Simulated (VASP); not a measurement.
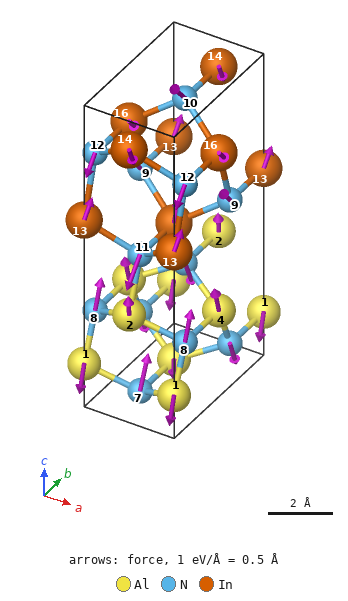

Starting geometry of an interface cell of composition AlInN2 with the computed forces as purple arrows. A ball-and-stick model of the cell of the calculation, seen from a free direction.

The run lets the atoms and part of the cell move.

Theory: VASP 6.6.1, Kohn-Sham DFT of a periodic cell, LDA, VASP PAW LDA potentials, recommended.

Input
```
SYSTEM = AlInN2
PREC = Accurate
ENCUT = 220
EDIFF = 1E-6
ISMEAR = 0
SIGMA = 0.05
LREAL = .False.
LASPH = .True.
NELM = 80
ALGO = Fast
ISIF = 3
LWAVE = .False.
LCHARG = .False.
GGA = CA
IBRION = 2
NSW = 60
EDIFFG = -0.02
LATTICE_CONSTRAINTS = .FALSE. .FALSE. .TRUE.
KPAR = 2
```

Run as
```bash
cat potpaw_LDA.64/Al/POTCAR potpaw_LDA.64/N/POTCAR potpaw_LDA.64/In_d/POTCAR > POTCAR
mpirun -np 8 vasp_std > vasp.out
```

> What follows when this structure is relaxed?

It isn't relaxed: the largest force vector, on N atoms, is 2.53 eV/Å. The final displacements follow the starting forces only in part (cosine between the two patterns 0.43). The energy falls by 6.299 eV per cell of the calculation in 36 geometry steps. The largest force component goes from 2.3 to 0.011 eV/Å. The pressure goes from −58.03 to −29.26 GPa. The largest moves relative to the cell, 0.31 Å, are those of N atoms. By element the largest moves are N 0.31 Å, In 0.17 Å, Al 0.13 Å. The drawn cell changes as follows: a unchanged at 3.332 Å, b unchanged at 5.398 Å, c 11.606 → 10.113 Å (−12.9 %); the volume changes by −12.9 %. Among the contacts that change: In–N 2.303 → 2.036 Å, Al–N 2.043 → 1.784 Å, Al–N 2.041 → 1.943 Å, In–N 2.104 → 2.017 Å. Bond angles that change, for instance: Al–N–In 106.9° → 93.8°, Al–N–Al 105.6° → 93.9°, N–Al–N 105.6° → 95.5°. At step 1 the optimiser overshot: the energy rose above the start, and later steps came back. The volume changes by over a tenth within one run on a fixed set of plane waves, so the end point should be relaxed again from the new cell.

Time and hardware: the LDA cell relaxation behind this (16 atoms in its input) took 1.8 min (wall time) on 8 MPI ranks of AMD EPYC 7R13 (Zen 3). The host was shared with other jobs, which can slow a run.

Follow-up:

There is a fault in the input of the VASP run above. ENCUT = 220 eV lies below the default cutoff (ENMAX) of the N potential. An incomplete basis shows most in the stress, where it acts as a false pressure (Pulay stress), and so also in a relaxed cell. The usual choice for stresses is about 1.3 times the largest ENMAX.

So the calculation was run again with this line in the INCAR, all else as before:

```
ENCUT = 520
```

|  | first run | second run |
| --- | --- | --- |
| relaxed volume per atom (Å³) | 11.37 | 12.83 |
| relaxed length of the third cell vector (Å) | 10.113 | 11.415 |

With the change the relaxed volume per atom grows by 1.46 Å³ (13 %). As far as this setting goes, the second run's values are the better ones. The other settings and the input cell are as before, and weren't tested. The table's cell vectors are those of the input file, which needn't be the axes named or drawn above. Both runs hold part of the cell fixed (LATTICE_CONSTRAINTS).

Both runs used VASP 6.6.1, the later one in a build with local bug fixes that don't change this comparison. The second took 12 min on one core of an Intel Xeon 6975P-C, on a shared host.
